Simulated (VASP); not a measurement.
## Run report: FeGe7, geometry relaxation (part 2 of 3)

Continued. System: FeGe7 (defect cell, 8 atoms in the cell). Method: Kohn-Sham DFT of a periodic cell, PBE, VASP PAW PBE potentials, recommended, spin-polarised (VASP 6.6.1); cutoff 450 eV, 5×5×5 k-mesh, methfessel-paxton of 0.1 eV, collinear spins. The structure derives from an entry of the Crystallography Open Database.

Geometry of the input (Å; fractional positions):
```
0.0000  0.0000  -5.7610
0.0000  -5.7610  0.0000
-5.7610  0.0000  0.0000
Fe 0.5000  0.5000  0.0000
Ge 0.5000  0.0000  0.5000
Ge 0.0000  0.5000  0.5000
Ge 0.0000  0.0000  0.0000
Ge 0.2500  0.2500  0.7500
Ge 0.2500  0.7500  0.2500
Ge 0.7500  0.2500  0.2500
Ge 0.7500  0.7500  0.7500
```

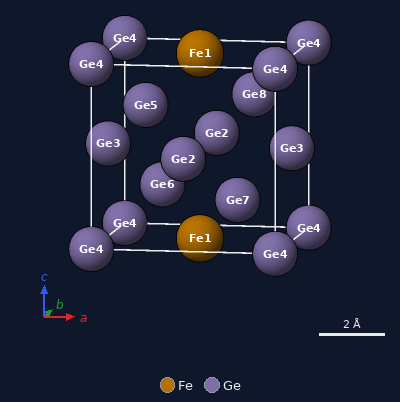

Figure 1. The starting structure (spheres-only view of the cell of the calculation, seen slightly off an axis; atoms are numbered from 1 in the order of the input).

## Parts of OUTCAR, continued
```
 -----------------------------------------------------------------------------
  energy-cutoff  :      450.00
  volume of cell :      191.20
      direct lattice vectors                 reciprocal lattice vectors
     0.000000000  0.000000000 -5.761002000     0.000000000  0.000000000 -0.173580915
     0.000000000 -5.761002000  0.000000000     0.000000000 -0.173580915  0.000000000
    -5.761002000  0.000000000  0.000000000    -0.173580915  0.000000000  0.000000000

 POSITION                                       TOTAL-FORCE (eV/Angst)
 -----------------------------------------------------------------------------------
     -5.76100     -2.88050     -2.88050        -0.000003      0.000001     -0.000002
     -2.88050     -0.00000     -2.88050        -0.000001      0.000000      0.000000
     -2.88050     -2.88050     -5.76100        -0.000001     -0.000002     -0.000001
     -5.76100     -0.00000     -5.76100         0.000001      0.000001     -0.000002
     -4.33971     -1.45922     -1.45921        -0.240942     -0.240859     -0.240761
     -1.42129     -4.30179     -1.45921         0.240814      0.240862     -0.240762
     -1.42129     -1.45922     -4.30179         0.240815     -0.240863      0.240766
     -4.33971     -4.30179     -4.30179        -0.240683      0.240861      0.240762
 -----------------------------------------------------------------------------------
    total drift:                                0.000001      0.000003      0.000004

  FREE ENERGIE OF THE ION-ELECTRON SYSTEM (eV)
  ---------------------------------------------------
  free  energy   TOTEN  =       -37.9241155702 eV

  energy  without entropy=      -37.9238573740  energy(sigma->0) =      -37.92402950

--------------------------------------- Ionic step        3  -------------------------------------------

 number of electron     105.9999581 magnetization       2.1290878

 Free energy of the ion-electron system (eV)
  ---------------------------------------------------
  ext. energy  EPLUGINS =         0.00000000
  ---------------------------------------------------
  free energy    TOTEN  =       -37.96771580 eV

  energy without entropy =      -37.96923753  energy(sigma->0) =      -37.96822304

 the core state eigenenergies are
   1-  1s  -6988.3069  2s   -809.2903  2p   -688.0465  3s    -83.2652  3p    -49.3532

   2-  1s -10951.1470  2s  -1362.9347  2p  -1189.8007  3s   -159.8342  3p   -106.9627

   3-  1s -10951.1470  2s  -1362.9348  2p  -1189.8008  3s   -159.8343  3p   -106.9628

   4-  1s -10951.1470  2s  -1362.9347  2p  -1189.8007  3s   -159.8343  3p   -106.9628

   5-  1s -10950.9902  2s  -1362.7881  2p  -1189.6530  3s   -159.6870  3p   -106.8155

   6-  1s -10950.9902  2s  -1362.7881  2p  -1189.6530  3s   -159.6870  3p   -106.8155

   7-  1s -10950.9902  2s  -1362.7881  2p  -1189.6530  3s   -159.6870  3p   -106.8155

   8-  1s -10950.9902  2s  -1362.7881  2p  -1189.6530  3s   -159.6870  3p   -106.8155

 E-fermi :   3.6263     XC(G=0):  -9.6349

 val. band max:        3.6094814962   @ k =   0.4000   0.2000   0.4000
 cond. band min:       3.6676798903   @ k =   0.0000   0.4000   0.4000
 fundamental gap:      0.0581983941
 Fermi energy:         3.6263479334

 spin component 1

 k-point     1 :       0.0000    0.0000    0.0000
  band No.  band energies     occupation
      1     -20.7751      1.00000
      2     -20.7751      1.00000
      3     -20.7751      1.00000
      4     -20.7684      1.00000
      5     -20.7684      1.00000
      6     -20.7684      1.00000
      7     -20.7293      1.00000
      8     -20.7293      1.00000
      9     -20.7283      1.00000
     10     -20.7283      1.00000
     11     -20.7283      1.00000
     12     -20.7031      1.00000
     13     -20.6919      1.00000
     14     -20.6824      1.00000
     15     -20.6824      1.00000
     16     -20.5535      1.00000
     17     -20.5535      1.00000
     18     -20.5408      1.00000
     19     -20.5408      1.00000
     20     -20.5408      1.00000
     21     -20.5336      1.00000
     22     -20.5336      1.00000
     23     -20.5336      1.00000
     24     -20.5103      1.00000
     25     -20.5049      1.00000
     26     -20.5049      1.00000
     27     -20.5049      1.00000
     28     -20.5021      1.00000
     29     -20.5021      1.00000
     30     -20.4858      1.00000
     31     -20.4858      1.00000
     32     -20.4858      1.00000
     33     -20.4707      1.00000
     34     -20.4707      1.00000
     35     -20.4707      1.00000
     36      -7.8783      1.00000
     37      -4.5901      1.00000
     38      -4.5901      1.00000
     39      -4.4125      1.00000
     40      -4.4125      1.00000
     41      -4.4125      1.00000
     42      -1.2018      1.00000
     43       1.0109      1.00000
     44       1.0110      1.00000
     45       1.0110      1.00000
     46       1.2417      1.00000
     47       1.2417      1.00000
     48       1.2417      1.00000
     49       1.3475      1.00000
     50       1.3480      1.00000
     51       2.2431      1.00000
     52       2.2431      1.00000
     53       2.2432      1.00000
     54       4.4595     -0.00000
     55       5.2579     -0.00000
     56       5.2579     -0.00000
     57       5.2579     -0.00000
     58       5.3554     -0.00000
     59       5.3554     -0.00000
     60       5.5276     -0.00000
     61       5.5276     -0.00000
     62       5.5276     -0.00000
     63       7.3481      0.00000
     64       7.3481      0.00000
     65       7.3481      0.00000

 k-point     2 :       0.2000    0.0000    0.0000
  band No.  band energies     occupation
      1     -20.7780      1.00000
      2     -20.7780      1.00000
      3     -20.7773      1.00000
      4     -20.7706      1.00000
      5     -20.7674      1.00000
      6     -20.7674      1.00000
      7     -20.7324      1.00000
      8     -20.7253      1.00000
      9     -20.7253      1.00000
     10     -20.7242      1.00000
     11     -20.7238      1.00000
     12     -20.7009      1.00000
     13     -20.6942      1.00000
     14     -20.6829      1.00000
     15     -20.6818      1.00000
     16     -20.5567      1.00000
     17     -20.5559      1.00000
     18     -20.5412      1.00000
     19     -20.5412      1.00000
     20     -20.5384      1.00000
     21     -20.5337      1.00000
     22     -20.5337      1.00000
     23     -20.5288      1.00000
     24     -20.5167      1.00000
     25     -20.5074      1.00000
     26     -20.5074      1.00000
     27     -20.5060      1.00000
     28     -20.5041      1.00000
     29     -20.4982      1.00000
     30     -20.4848      1.00000
     31     -20.4848      1.00000
     32     -20.4832      1.00000
     33     -20.4712      1.00000
     34     -20.4697      1.00000
     35     -20.4697      1.00000
     36      -7.7349      1.00000
     37      -5.5821      1.00000
     38      -4.5587      1.00000
     39      -4.3921      1.00000
     40      -4.3921      1.00000
     41      -3.4432      1.00000
     42      -1.0659      1.00000
     43       0.6217      1.00000
     44       0.8835      1.00000
     45       0.8835      1.00000
     46       1.0245      1.00000
     47       1.3060      1.00000
     48       1.3060      1.00000
     49       1.3810      1.00000
     50       1.7836      1.00000
     51       1.8061      1.00000
     52       2.1508      1.00000
     53       2.1508      1.00000
     54       3.7124     -0.00390
     55       4.6873     -0.00000
     56       4.6873     -0.00000
     57       5.2756     -0.00000
     58       5.8948      0.00000
     59       5.9586      0.00000
     60       6.1041      0.00000
     61       6.1717      0.00000
     62       6.1717      0.00000
     63       7.0164      0.00000
     64       8.2049      0.00000
     65       8.2049      0.00000

 k-point     3 :       0.0000    0.2000    0.0000
  band No.  band energies     occupation
      1     -20.7780      1.00000
      2     -20.7780      1.00000
      3     -20.7773      1.00000
      4     -20.7706      1.00000
      5     -20.7674      1.00000
      6     -20.7674      1.00000
      7     -20.7324      1.00000
      8     -20.7253      1.00000
      9     -20.7253      1.00000
     10     -20.7242      1.00000
     11     -20.7238      1.00000
     12     -20.7009      1.00000
     13     -20.6942      1.00000
     14     -20.6829      1.00000
     15     -20.6818      1.00000
     16     -20.5567      1.00000
     17     -20.5559      1.00000
     18     -20.5412      1.00000
     19     -20.5412      1.00000
     20     -20.5384      1.00000
     21     -20.5337      1.00000
     22     -20.5337      1.00000
     23     -20.5288      1.00000
     24     -20.5167      1.00000
     25     -20.5074      1.00000
     26     -20.5074      1.00000
     27     -20.5060      1.00000
     28     -20.5041      1.00000
     29     -20.4982      1.00000
     30     -20.4848      1.00000
     31     -20.4848      1.00000
     32     -20.4832      1.00000
     33     -20.4711      1.00000
     34     -20.4697      1.00000
     35     -20.4697      1.00000
     36      -7.7349      1.00000
     37      -5.5821      1.00000
     38      -4.5586      1.00000
     39      -4.3921      1.00000
     40      -4.3921      1.00000
     41      -3.4432      1.00000
     42      -1.0659      1.00000
     43       0.6219      1.00000
     44       0.8835      1.00000
     45       0.8835      1.00000
     46       1.0245      1.00000
     47       1.3060      1.00000
     48       1.3060      1.00000
     49       1.3805      1.00000
     50       1.7840      1.00000
     51       1.8060      1.00000
     52       2.1508      1.00000
     53       2.1508      1.00000
     54       3.7124     -0.00393
     55       4.6873     -0.00000
     56       4.6873     -0.00000
     57       5.2756     -0.00000
     58       5.8948      0.00000
     59       5.9587      0.00000
     60       6.1042      0.00000
     61       6.1717      0.00000
     62       6.1717      0.00000
     63       7.0163      0.00000
     64       8.2049      0.00000
     65       8.2049      0.00000

 k-point     4 :       0.0000    0.0000    0.2000
  band No.  band energies     occupation
      1     -20.7780      1.00000
      2     -20.7780      1.00000
      3     -20.7773      1.00000
      4     -20.7706      1.00000
      5     -20.7674      1.00000
      6     -20.7674      1.00000
      7     -20.7324      1.00000
      8     -20.7253      1.00000
      9     -20.7253      1.00000
     10     -20.7242      1.00000
     11     -20.7238      1.00000
     12     -20.7009      1.00000
     13     -20.6942      1.00000
     14     -20.6829      1.00000
     15     -20.6818      1.00000
     16     -20.5567      1.00000
     17     -20.5559      1.00000
     18     -20.5412      1.00000
     19     -20.5412      1.00000
     20     -20.5384      1.00000
     21     -20.5337      1.00000
     22     -20.5337      1.00000
     23     -20.5288      1.00000
     24     -20.5167      1.00000
     25     -20.5074      1.00000
     26     -20.5074      1.00000
     27     -20.5060      1.00000
     28     -20.5041      1.00000
     29     -20.4982      1.00000
     30     -20.4848      1.00000
     31     -20.4848      1.00000
     32     -20.4832      1.00000
     33     -20.4712      1.00000
     34     -20.4697      1.00000
     35     -20.4697      1.00000
     36      -7.7349      1.00000
     37      -5.5821      1.00000
     38      -4.5586      1.00000
     39      -4.3921      1.00000
     40      -4.3921      1.00000
     41      -3.4432      1.00000
     42      -1.0659      1.00000
     43       0.6218      1.00000
     44       0.8835      1.00000
     45       0.8835      1.00000
     46       1.0245      1.00000
     47       1.3060      1.00000
     48       1.3060      1.00000
     49       1.3808      1.00000
     50       1.7838      1.00000
     51       1.8061      1.00000
     52       2.1508      1.00000
     53       2.1508      1.00000
     54       3.7124     -0.00392
     55       4.6873     -0.00000
     56       4.6873     -0.00000
     57       5.2756     -0.00000
     58       5.8948      0.00000
     59       5.9586      0.00000
     60       6.1042      0.00000
     61       6.1716      0.00000
     62       6.1717      0.00000
     63       7.0163      0.00000
     64       8.2049      0.00000
     65       8.2049      0.00000

 k-point     5 :       0.4000    0.0000    0.0000
  band No.  band energies     occupation
      1     -20.7816      1.00000
      2     -20.7816      1.00000
      3     -20.7804      1.00000
      4     -20.7737      1.00000
      5     -20.7666      1.00000
      6     -20.7666      1.00000
      7     -20.7365      1.00000
      8     -20.7207      1.00000
      9     -20.7207      1.00000
     10     -20.7180      1.00000
     11     -20.7131      1.00000
     12     -20.7017      1.00000
     13     -20.6938      1.00000
     14     -20.6848      1.00000
     15     -20.6835      1.00000
     16     -20.5581      1.00000
     17     -20.5579      1.00000
     18     -20.5423      1.00000
     19     -20.5423      1.00000
     20     -20.5356      1.00000
     21     -20.5337      1.00000
     22     -20.5337      1.00000
     23     -20.5288      1.00000
     24     -20.5217      1.00000
     25     -20.5107      1.00000
     26     -20.5107      1.00000
     27     -20.5081      1.00000
     28     -20.5059      1.00000
     29     -20.4920      1.00000
     30     -20.4840      1.00000
     31     -20.4840      1.00000
     32     -20.4816      1.00000
     33     -20.4721      1.00000
     34     -20.4679      1.00000
     35     -20.4679      1.00000
     36      -7.3360      1.00000
     37      -6.4796      1.00000
     38      -4.5053      1.00000
     39      -4.3581      1.00000
     40      -4.3581      1.00000
     41      -2.7272      1.00000
     42      -0.8207      1.00000
     43       0.1540      1.00000
     44       0.7834      1.00000
     45       0.7834      1.00000
     46       0.9478      1.00000
     47       1.1251      1.00000
     48       1.1251      1.00000
     49       1.3245      1.00000
     50       1.6953      1.00000
     51       1.9743      1.00000
     52       2.4263      1.00000
     53       2.4264      1.00000
     54       2.5687      1.00000
     55       3.8164     -0.01089
     56       3.8164     -0.01088
     57       5.4253     -0.00000
     58       5.9447      0.00000
     59       7.1851      0.00000
     60       7.3131      0.00000
     61       7.4607      0.00000
     62       7.8393      0.00000
     63       7.8393      0.00000
     64       9.5414      0.00000
     65       9.5519      0.00000

 [... the levels of 18 k-points are left out ...]

 k-point    24 :       0.4000   -0.2000    0.0000
  band No.  band energies     occupation
      1     -20.7858      1.00000
      2     -20.7836      1.00000
      3     -20.7751      1.00000
      4     -20.7717      1.00000
      5     -20.7669      1.00000
      6     -20.7660      1.00000
      7     -20.7346      1.00000
      8     -20.7262      1.00000
      9     -20.7217      1.00000
     10     -20.7149      1.00000
     11     -20.7110      1.00000
     12     -20.7028      1.00000
     13     -20.6942      1.00000
     14     -20.6863      1.00000
     15     -20.6842      1.00000
     16     -20.5575      1.00000
     17     -20.5555      1.00000
     18     -20.5419      1.00000
     19     -20.5388      1.00000
     20     -20.5363      1.00000
     21     -20.5328      1.00000
     22     -20.5318      1.00000
     23     -20.5287      1.00000
     24     -20.5232      1.00000
     25     -20.5147      1.00000
     26     -20.5126      1.00000
     27     -20.5098      1.00000
     28     -20.5044      1.00000
     29     -20.4952      1.00000
     30     -20.4851      1.00000
     31     -20.4805      1.00000
     32     -20.4802      1.00000
     33     -20.4718      1.00000
     34     -20.4688      1.00000
     35     -20.4683      1.00000
     36      -7.2034      1.00000
     37      -6.3968      1.00000
     38      -5.3052      1.00000
     39      -4.5555      1.00000
     40      -3.5662      1.00000
     41      -2.6065      1.00000
     42      -1.0848      1.00000
     43       0.0552      1.00000
     44       0.6351      1.00000
     45       0.8490      1.00000
     46       0.9345      1.00000
     47       1.0499      1.00000
     48       1.3267      1.00000
     49       1.4757      1.00000
     50       1.7221      1.00000
     51       1.9473      1.00000
     52       2.1991      1.00000
     53       2.2380      1.00000
     54       2.9596      1.00000
     55       3.3271      1.00010
     56       4.2027     -0.00000
     57       6.1835      0.00000
     58       6.4333      0.00000
     59       6.7388      0.00000
     60       7.2476      0.00000
     61       7.5306      0.00000
     62       7.9756      0.00000
     63       8.4712      0.00000
     64       8.9155      0.00000
     65       9.1989      0.00000

 [... further k-points ...]

 spin component 2

 k-point     1 :       0.0000    0.0000    0.0000
  band No.  band energies     occupation
      1     -20.7750      1.00000
      2     -20.7750      1.00000
      3     -20.7750      1.00000
      4     -20.7676      1.00000
      5     -20.7675      1.00000
      6     -20.7675      1.00000
      7     -20.7284      1.00000
      8     -20.7284      1.00000
      9     -20.7272      1.00000
     10     -20.7272      1.00000
     11     -20.7272      1.00000
     12     -20.7022      1.00000
     13     -20.6903      1.00000
     14     -20.6788      1.00000
     15     -20.6788      1.00000
     16     -20.5606      1.00000
     17     -20.5606      1.00000
     18     -20.5525      1.00000
     19     -20.5525      1.00000
     20     -20.5525      1.00000
     21     -20.5417      1.00000
     22     -20.5417      1.00000
     23     -20.5417      1.00000
     24     -20.5263      1.00000
     25     -20.5181      1.00000
     26     -20.5181      1.00000
     27     -20.5181      1.00000
     28     -20.5093      1.00000
     29     -20.5093      1.00000
     30     -20.4927      1.00000
     31     -20.4927      1.00000
     32     -20.4927      1.00000
     33     -20.4762      1.00000
     34     -20.4762      1.00000
     35     -20.4762      1.00000
     36      -7.8953      1.00000
     37      -4.5778      1.00000
     38      -4.5777      1.00000
     39      -4.4664      1.00000
     40      -4.4664      1.00000
     41      -4.4664      1.00000
     42      -1.1189      1.00000
     43       1.2237      1.00000
     44       1.2237      1.00000
     45       1.2237      1.00000
     46       1.8469      1.00000
```

(Continued in part 3 of 3.)

Timing: the PBE relaxation behind this (8 atoms in its input) needed 10 min on 2 MPI ranks of Intel Xeon 6975P-C (Granite Rapids). The command was `mpirun -np 2 vasp_std > vasp.out`. The host was shared, so the time is rough.

A closer look at the VASP input:

The output of the VASP run above holds a warning:

```
You have a (more or less) 'small supercell' and for smaller cells
it is recommended to use the reciprocal-space projection scheme!
The real-space optimization is not efficient for small cells and it
is also less accurate ...
Therefore, set LREAL=.FALSE. in the INCAR file.
```

LREAL = Auto evaluates the projectors on a real-space grid. That approximation is meant to save time in large cells, and LREAL = .FALSE. avoids its error.

So the calculation was run again with this line in the INCAR, all else as before:

```
LREAL = .FALSE.
```

The warning no longer appears.

|  | first run | second run |
| --- | --- | --- |
| energy per atom, σ → 0 (eV) | -4.7460 | -4.7455 |
| size of the cell's net moment (μB) | 2.13 | 2.13 |

Here the values hardly move, which could only be known by checking.

Both runs used VASP 6.6.1, the later one in a build with local bug fixes. The second took 26 min on one core of an Intel Xeon Platinum 8375C, on a shared host.
